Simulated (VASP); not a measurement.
# Geometry relaxation, with input and output: SiC (part 2 of 2)

Continued. System: SiC (F-43m, 2 atoms in the cell). Method: Kohn-Sham DFT of a periodic cell, LDA, VASP PAW LDA potentials, recommended, no spin polarisation (VASP 6.6.1); cutoff 350 eV, 6×6×6 k-mesh, Gaussian smearing of 0.02 eV. The structure derives from an entry of the Crystallography Open Database.

Geometry of the input (Å; fractional positions):
```
0.0000  2.1790  2.1790
2.1790  0.0000  2.1790
2.1790  2.1790  0.0000
Si 0.0000  0.0000  0.0000
C  0.2500  0.2500  0.2500
```

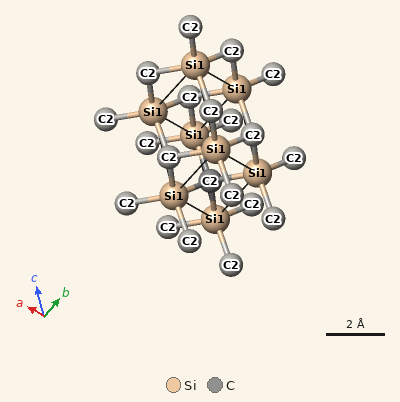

Figure 1. The geometry at step 3, counting from 0 (ball-and-stick view of the cell of the calculation, seen at an oblique angle; neighbours outside the cell are drawn fainter; atoms are numbered from 1 in the order of the input).

### Parts of OUTCAR, continued
```
  FORCE on cell =-STRESS in cart. coord.  units (eV):
  Direction    XX          YY          ZZ          XY          YZ          ZX
  --------------------------------------------------------------------------------------
  -------------------------------------------------------------------------------------
  Total       -0.9584694     -0.9584694     -0.9584694     -0.0000000      0.0000000     -0.0000000
  in kB      -74.2142257    -74.2142257    -74.2142257     -0.0000000      0.0000000     -0.0000000
  external PRESSURE =     -74.2142257 kB  Pullay stress =       0.0000000 kB

 VOLUME and BASIS-vectors are now :
 -----------------------------------------------------------------------------
  energy-cutoff  :      350.00
  volume of cell :       20.69
      direct lattice vectors                 reciprocal lattice vectors
     0.000000000  2.179000000  2.179000000    -0.229463056  0.229463056  0.229463056
     2.179000000  0.000000000  2.179000000     0.229463056 -0.229463056  0.229463056
     2.179000000  2.179000000  0.000000000     0.229463056  0.229463056 -0.229463056

 POSITION                                       TOTAL-FORCE (eV/Angst)
 -----------------------------------------------------------------------------------
      0.00000      0.00000      0.00000         0.000000      0.000000      0.000000
      1.08950      1.08950      1.08950        -0.000000     -0.000000     -0.000000
 -----------------------------------------------------------------------------------
    total drift:                               -0.000000     -0.000000     -0.000000

  FREE ENERGIE OF THE ION-ELECTRON SYSTEM (eV)
  ---------------------------------------------------
  free  energy   TOTEN  =       -16.6356319788 eV

  energy  without entropy=      -16.6356319788  energy(sigma->0) =      -16.63563198

--------------------------------------- Ionic step        2  -------------------------------------------

 number of electron       8.0000001 magnetization

------------------------ aborting loop because EDIFF is reached ----------------------------------------

  FORCE on cell =-STRESS in cart. coord.  units (eV):
  Direction    XX          YY          ZZ          XY          YZ          ZX
  --------------------------------------------------------------------------------------
  -------------------------------------------------------------------------------------
  Total        1.2715963      1.2715963      1.2715963     -0.0000000      0.0000000      0.0000000
  in kB      105.6170157    105.6170157    105.6170157     -0.0000000      0.0000000      0.0000000
  external PRESSURE =     105.6170157 kB  Pullay stress =       0.0000000 kB

 VOLUME and BASIS-vectors are now :
 -----------------------------------------------------------------------------
  energy-cutoff  :      350.00
  volume of cell :       19.29
      direct lattice vectors                 reciprocal lattice vectors
     0.000000000  2.128622491  2.128622491    -0.234893694  0.234893694  0.234893694
     2.128622491  0.000000000  2.128622491     0.234893694 -0.234893694  0.234893694
     2.128622491  2.128622491 -0.000000000     0.234893694  0.234893694 -0.234893694

 POSITION                                       TOTAL-FORCE (eV/Angst)
 -----------------------------------------------------------------------------------
      2.12862      0.00000      2.12862         0.000000      0.000000      0.000000
      1.06431      1.06431      1.06431        -0.000000     -0.000000     -0.000000
 -----------------------------------------------------------------------------------
    total drift:                               -0.000000     -0.000000     -0.000000

  FREE ENERGIE OF THE ION-ELECTRON SYSTEM (eV)
  ---------------------------------------------------
  free  energy   TOTEN  =       -16.6261040270 eV

  energy  without entropy=      -16.6261040270  energy(sigma->0) =      -16.62610403

--------------------------------------- Ionic step        3  -------------------------------------------

 number of electron       8.0000002 magnetization

------------------------ aborting loop because EDIFF is reached ----------------------------------------

  FORCE on cell =-STRESS in cart. coord.  units (eV):
  Direction    XX          YY          ZZ          XY          YZ          ZX
  --------------------------------------------------------------------------------------
  -------------------------------------------------------------------------------------
  Total       -0.0087729     -0.0087729     -0.0087729     -0.0000000     -0.0000000      0.0000000
  in kB       -0.7005662     -0.7005662     -0.7005662     -0.0000000     -0.0000000      0.0000000
  external PRESSURE =      -0.7005662 kB  Pullay stress =       0.0000000 kB

 VOLUME and BASIS-vectors are now :
 -----------------------------------------------------------------------------
  energy-cutoff  :      350.00
  volume of cell :       20.06
      direct lattice vectors                 reciprocal lattice vectors
     0.000000000  2.156706327  2.156706327    -0.231834995  0.231834995  0.231834995
     2.156706327  0.000000000  2.156706327     0.231834995 -0.231834995  0.231834995
     2.156706327  2.156706327 -0.000000000     0.231834995  0.231834995 -0.231834995

 POSITION                                       TOTAL-FORCE (eV/Angst)
 -----------------------------------------------------------------------------------
      0.00000      0.00000      0.00000        -0.000000     -0.000000      0.000000
      1.07835      1.07835      1.07835         0.000000      0.000000     -0.000000
 -----------------------------------------------------------------------------------
    total drift:                               -0.000000     -0.000000     -0.000000

  FREE ENERGIE OF THE ION-ELECTRON SYSTEM (eV)
  ---------------------------------------------------
  free  energy   TOTEN  =       -16.6506750552 eV

  energy  without entropy=      -16.6506750552  energy(sigma->0) =      -16.65067506

--------------------------------------- Ionic step        4  -------------------------------------------

 number of electron       8.0000002 magnetization

------------------------ aborting loop because EDIFF is reached ----------------------------------------

  FORCE on cell =-STRESS in cart. coord.  units (eV):
  Direction    XX          YY          ZZ          XY          YZ          ZX
  --------------------------------------------------------------------------------------
  -------------------------------------------------------------------------------------
  Total        0.0107251      0.0107251      0.0107251     -0.0000000      0.0000000      0.0000000
  in kB        0.8569956      0.8569956      0.8569956     -0.0000000      0.0000000      0.0000000
  external PRESSURE =       0.8569956 kB  Pullay stress =       0.0000000 kB

 VOLUME and BASIS-vectors are now :
 -----------------------------------------------------------------------------
  energy-cutoff  :      350.00
  volume of cell :       20.05
      direct lattice vectors                 reciprocal lattice vectors
     0.000000000  2.156260454  2.156260454    -0.231882934  0.231882934  0.231882934
     2.156260454  0.000000000  2.156260454     0.231882934 -0.231882934  0.231882934
     2.156260454  2.156260454 -0.000000000     0.231882934  0.231882934 -0.231882934

 POSITION                                       TOTAL-FORCE (eV/Angst)
 -----------------------------------------------------------------------------------
      2.15626      0.00000      2.15626        -0.000000      0.000000     -0.000000
      1.07813      1.07813      1.07813         0.000000     -0.000000      0.000000
 -----------------------------------------------------------------------------------
    total drift:                               -0.000000     -0.000000     -0.000000

  FREE ENERGIE OF THE ION-ELECTRON SYSTEM (eV)
  ---------------------------------------------------
  free  energy   TOTEN  =       -16.6506744107 eV

  energy  without entropy=      -16.6506744107  energy(sigma->0) =      -16.65067441

--------------------------------------- Ionic step        5  -------------------------------------------

 number of electron       8.0000002 magnetization

------------------------ aborting loop because EDIFF is reached ----------------------------------------

  FORCE on cell =-STRESS in cart. coord.  units (eV):
  Direction    XX          YY          ZZ          XY          YZ          ZX
  --------------------------------------------------------------------------------------
  -------------------------------------------------------------------------------------
  Total       -0.0110024     -0.0110024     -0.0110024      0.0000000      0.0000000     -0.0000000
  in kB       -0.8785460     -0.8785460     -0.8785460      0.0000000      0.0000000     -0.0000000
  external PRESSURE =      -0.8785460 kB  Pullay stress =       0.0000000 kB

 VOLUME and BASIS-vectors are now :
 -----------------------------------------------------------------------------
  energy-cutoff  :      350.00
  volume of cell :       20.06
      direct lattice vectors                 reciprocal lattice vectors
     0.000000000  2.156757079  2.156757079    -0.231829539  0.231829539  0.231829539
     2.156757079  0.000000000  2.156757079     0.231829539 -0.231829539  0.231829539
     2.156757079  2.156757079  0.000000000     0.231829539  0.231829539 -0.231829539

 POSITION                                       TOTAL-FORCE (eV/Angst)
 -----------------------------------------------------------------------------------
      0.00000      0.00000      0.00000        -0.000000     -0.000000     -0.000000
      1.07838      1.07838      1.07838         0.000000      0.000000      0.000000
 -----------------------------------------------------------------------------------
    total drift:                               -0.000000     -0.000000     -0.000000

  FREE ENERGIE OF THE ION-ELECTRON SYSTEM (eV)
  ---------------------------------------------------
  free  energy   TOTEN  =       -16.6506743604 eV

  energy  without entropy=      -16.6506743604  energy(sigma->0) =      -16.65067436

--------------------------------------- Ionic step        6  -------------------------------------------

 number of electron       8.0000002 magnetization

 Free energy of the ion-electron system (eV)
  ---------------------------------------------------
  ext. energy  EPLUGINS =         0.00000000
  ---------------------------------------------------
  free energy    TOTEN  =       -16.65067626 eV

  energy without entropy =      -16.65067626  energy(sigma->0) =      -16.65067626

 E-fermi :   8.5535     XC(G=0): -11.6885

 val. band max:        8.4198002804   @ k =   0.0000   0.0000   0.0000
 cond. band min:       9.6979816448   @ k =   0.5000   0.5000   0.0000
 fundamental gap:      1.2781813643
 Fermi energy:         8.5534699388

 k-point     1 :       0.0000    0.0000    0.0000
  band No.  band energies     occupation
      1      -7.1443      2.00000
      2       8.4198      2.00000
      3       8.4198      2.00000
      4       8.4198      2.00000
      5      15.0673      0.00000
      6      15.8320      0.00000
      7      15.8320      0.00000
      8      15.8320      0.00000

 k-point     2 :       0.1667    0.0000    0.0000
  band No.  band energies     occupation
      1      -6.5898      2.00000
      2       6.0492      2.00000
      3       8.0947      2.00000
      4       8.0947      2.00000
      5      15.0021      0.00000
      6      16.3561      0.00000
      7      16.3561      0.00000
      8      17.0118      0.00000

 k-point     3 :       0.3333    0.0000    0.0000
  band No.  band energies     occupation
      1      -5.0106      2.00000
      2       2.1660      2.00000
      3       7.5760      2.00000
      4       7.5760      2.00000
      5      14.3368      0.00000
      6      16.1247      0.00000
      7      16.1247      0.00000
      8      18.4778      0.00000

 k-point     4 :       0.5000    0.0000    0.0000
  band No.  band energies     occupation
      1      -3.4101      2.00000
      2      -0.3067      2.00000
      3       7.3688      2.00000
      4       7.3688      2.00000
      5      14.0937      0.00000
      6      15.6834      0.00000
      7      15.6834      0.00000
      8      18.5552      0.00000

 k-point     5 :       0.1667    0.1667    0.0000
  band No.  band energies     occupation
      1      -6.4047      2.00000
      2       6.6807      2.00000
      3       7.2951      2.00000
      4       7.2951      2.00000
      5      14.0278      0.00000
      6      16.0064      0.00000
      7      17.6069      0.00000
      8      17.6069      0.00000

 [... the levels of 10 k-points are left out ...]

 k-point    16 :      -0.3333    0.5000    0.1667
  band No.  band energies     occupation
      1      -1.7089      2.00000
      2       1.0542      2.00000
      3       3.7788      2.00000
      4       3.9108      2.00000
      5      12.3944      0.00000
      6      15.5751      0.00000
      7      19.4345      0.00000
      8      20.8241      0.00000

------------------------ aborting loop because EDIFF is reached ----------------------------------------

  FORCE on cell =-STRESS in cart. coord.  units (eV):
  Direction    XX          YY          ZZ          XY          YZ          ZX
  --------------------------------------------------------------------------------------
  -------------------------------------------------------------------------------------
  Total       -0.0004514     -0.0004514     -0.0004514     -0.0000000     -0.0000000      0.0000000
  in kB       -0.0360562     -0.0360562     -0.0360562     -0.0000000     -0.0000000      0.0000000
  external PRESSURE =      -0.0360562 kB  Pullay stress =       0.0000000 kB

 VOLUME and BASIS-vectors are now :
 -----------------------------------------------------------------------------
  energy-cutoff  :      350.00
  volume of cell :       20.06
      direct lattice vectors                 reciprocal lattice vectors
     0.000000000  2.156505597  2.156505597    -0.231856574  0.231856574  0.231856574
     2.156505597  0.000000000  2.156505597     0.231856574 -0.231856574  0.231856574
     2.156505597  2.156505597  0.000000000     0.231856574  0.231856574 -0.231856574

 POSITION                                       TOTAL-FORCE (eV/Angst)
 -----------------------------------------------------------------------------------
      0.00000      0.00000      0.00000        -0.000000     -0.000000     -0.000000
      1.07825      1.07825      1.07825         0.000000      0.000000      0.000000
 -----------------------------------------------------------------------------------
    total drift:                               -0.000000     -0.000000     -0.000000

  FREE ENERGIE OF THE ION-ELECTRON SYSTEM (eV)
  ---------------------------------------------------
  free  energy   TOTEN  =       -16.6506762633 eV

  energy  without entropy=      -16.6506762633  energy(sigma->0) =      -16.65067626

 reached required accuracy - stopping structural energy minimisation
```

### CONTCAR
```
SiC
   1.00000000000000
     0.0000000000000000    2.1565055974232856    2.1565055974232856
     2.1565055974232856    0.0000000000000000    2.1565055974232856
     2.1565055974232856    2.1565055974232856    0.0000000000000000
  Si              C
     1     1
Direct
     0.0000000000000000    0.0000000000000000    0.0000000000000000
     0.2500000000000000    0.2500000000000000    0.2500000000000000

  0.00000000E+00  0.00000000E+00  0.00000000E+00
  0.00000000E+00  0.00000000E+00  0.00000000E+00
```

### Trajectory as extended XYZ (Å, eV, eV/Å), 6 frames, from step=0 to step=5
```
2
Lattice="0.0000 2.1790 2.1790 2.1790 0.0000 2.1790 2.1790 2.1790 0.0000" Properties=species:S:1:pos:R:3:forces:R:3 step=0 energy=-16.63563
Si    0.0000    0.0000    0.0000    0.0000   0.0000   0.0000
C     1.0895    1.0895    1.0895    0.0000   0.0000   0.0000
2
Lattice="0.0000 2.1286 2.1286 2.1286 0.0000 2.1286 2.1286 2.1286 -0.0000" Properties=species:S:1:pos:R:3:forces:R:3 step=1 energy=-16.62610
Si    2.1286    0.0000    2.1286    0.0000   0.0000   0.0000
C     1.0643    1.0643    1.0643    0.0000   0.0000   0.0000
2
Lattice="0.0000 2.1567 2.1567 2.1567 0.0000 2.1567 2.1567 2.1567 -0.0000" Properties=species:S:1:pos:R:3:forces:R:3 step=2 energy=-16.65068
Si    0.0000    0.0000    0.0000    0.0000   0.0000   0.0000
C     1.0784    1.0784    1.0784    0.0000   0.0000   0.0000
2
Lattice="0.0000 2.1563 2.1563 2.1563 0.0000 2.1563 2.1563 2.1563 -0.0000" Properties=species:S:1:pos:R:3:forces:R:3 step=3 energy=-16.65067
Si    2.1563    0.0000    2.1563    0.0000   0.0000   0.0000
C     1.0781    1.0781    1.0781    0.0000   0.0000   0.0000
2
Lattice="0.0000 2.1568 2.1568 2.1568 0.0000 2.1568 2.1568 2.1568 0.0000" Properties=species:S:1:pos:R:3:forces:R:3 step=4 energy=-16.65067
Si    0.0000    0.0000    0.0000    0.0000   0.0000   0.0000
C     1.0784    1.0784    1.0784    0.0000   0.0000   0.0000
2
Lattice="0.0000 2.1565 2.1565 2.1565 0.0000 2.1565 2.1565 2.1565 0.0000" Properties=species:S:1:pos:R:3:forces:R:3 step=5 energy=-16.65068
Si    0.0000    0.0000    0.0000    0.0000   0.0000   0.0000
C     1.0783    1.0783    1.0783    0.0000   0.0000   0.0000
```

### Summary

- outcome: converged
- space group (tolerance 0.01 Å): F-43m (216)
- electrons treated: 8
- free energy: −16.6507 eV
- gap on the k-point mesh: 1.28 eV
- pressure: 0.00 GPa
- final volume: 20.06 Å³
- largest force (length of the vector) at the end: under 0.001 eV/Å
- final cell: a = 3.050 Å, b = 3.050 Å, c = 3.050 Å, α = 60.00°, β = 60.00°, γ = 60.00°
- wall time: 5.3 s
- peak memory: 0.11 GiB

Hardware used: one MPI rank of Intel Xeon Platinum 8488C (Sapphire Rapids). The host was shared with other jobs.

Follow-up:

There is a fault in the input of the VASP run above. ENCUT = 350 eV lies below the default cutoff (ENMAX) of the C potential. An incomplete basis shows most in the stress, where it acts as a false pressure (Pulay stress), and so also in a relaxed cell. The usual choice for stresses is about 1.3 times the largest ENMAX.

So the calculation was run again with this line in the INCAR, all else as before:

```
ENCUT = 520
```

|  | first run | second run |
| --- | --- | --- |
| relaxed volume per atom (Å³) | 10.03 | 10.16 |
| relaxed length of the first cell vector (Å) | 3.050 | 3.063 |
| gap on the k mesh (eV) | 1.28 | 1.28 |

With the change the relaxed volume per atom grows by 0.13 Å³ (1.3 %). As far as this setting goes, the second run's values are the better ones. The other settings and the input cell are as before, and weren't tested.

Both runs used VASP 6.6.1, the later one in a build with local bug fixes that don't change this comparison. The second took 3.1 s on one core of an Intel Xeon 6975P-C, on a shared host.

Command line:

```sh
cat potpaw_LDA.64/Si/POTCAR potpaw_LDA.64/C/POTCAR > POTCAR
mpirun -np 1 vasp_std > vasp.out
```
